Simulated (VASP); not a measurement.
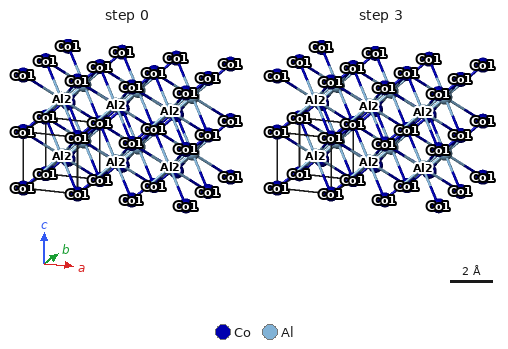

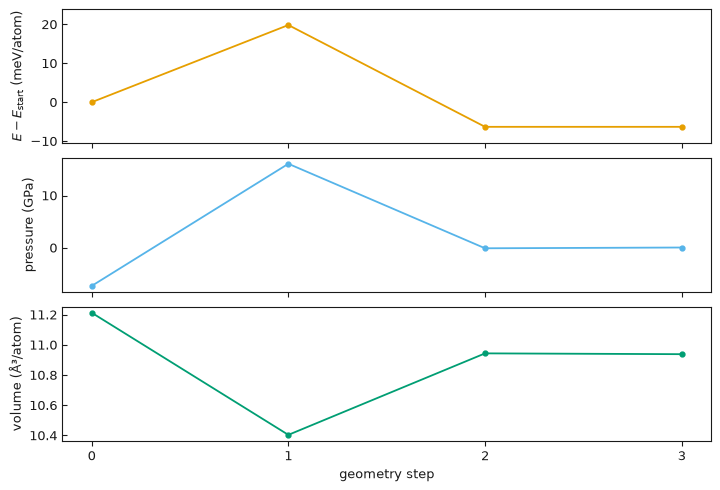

First and last geometry of a relaxation of a crystal of AlCo (a generated structure, set up in Pm-3m), with the history of the run. Style: ball-and-stick. Shown: the cell of the calculation, repeated 3 × 2 × 2 with one cell outlined, slightly off an axis.

The run lets cell and atoms move.

Computed with Kohn-Sham DFT of a periodic cell, PBE, VASP PAW PBE potentials, recommended (VASP).

Input file:
```
ALGO = Normal
EDIFF = 1E-7
EDIFFG = -0.005
ENCUT = 230
GGA = PE
IBRION = 2
ISIF = 3
ISMEAR = 1
LASPH = True
LCHARG = False
LREAL = False
LWAVE = False
NELM = 120
NSW = 40
PREC = Accurate
SIGMA = 0.1
```

Command:
```bash
cat potpaw_PBE.64/Co/POTCAR potpaw_PBE.64/Al/POTCAR > POTCAR
mpirun -np 1 vasp_std > vasp.out
```

### What do the curves and the structures tell?

It converged. Over 3 geometry steps the energy falls by 6.3 meV per atom. All forces vanish by symmetry, so only the cell relaxes. The pressure goes from −7.30 to 0.05 GPa. No atom moves by more than 0.005 Å relative to the cell. The drawn cell changes as follows: a = b = c 2.820 → 2.797 Å (−0.8 %); the volume changes by −2.4 %. Some distances before and after: Co1–Al2 2.442 → 2.422 Å. The space group stays Pm-3m (No. 221). At step 1 the optimiser overshot: the energy rose above the start, and the next steps came back.

| step | E − E(0), meV/atom | pressure, GPa | volume, Å³/atom |
| --- | --- | --- | --- |
| 0 | 0.00 | -7.30 | 11.213 |
| 1 | 19.82 | 16.07 | 10.404 |
| 2 | -6.32 | -0.10 | 10.944 |
| 3 | -6.32 | 0.05 | 10.938 |

Limits of the set-up: an element that often carries a moment was run without spin polarisation.

Timing: the PBE cell relaxation behind this (2 atoms in its input) needed 9.4 s of wall time on one MPI rank of AMD EPYC 9R45 (Zen 5). The host was shared with other jobs.

Refining the calculation:

A setting needs another look in the VASP run above. ENCUT = 230 eV lies below the default cutoff (ENMAX) of the Co potential. An incomplete basis shows most in the stress, where it acts as a false pressure (Pulay stress), and so also in a relaxed cell. The usual choice for stresses is about 1.3 times the largest ENMAX.

So the calculation was run again with this line in the INCAR, and nothing else changed:

```
ENCUT = 360
```

|  | first run | second run |
| --- | --- | --- |
| relaxed volume per atom (Å³) | 10.94 | 11.57 |
| relaxed length of the first cell vector (Å) | 2.797 | 2.850 |

With the change the relaxed volume per atom grows by 0.63 Å³ (5.8 %). As far as this setting goes, the second run's values are the better ones. The other settings and the input cell are as before, and weren't tested. The table's cell vectors are those of the input file, which needn't be the axes named or drawn above.

Both runs used VASP 6.6.1, the later one in a build with local bug fixes that don't change this comparison. The second took 22 s on one core of an Intel Xeon Platinum 8375C, on a shared host.
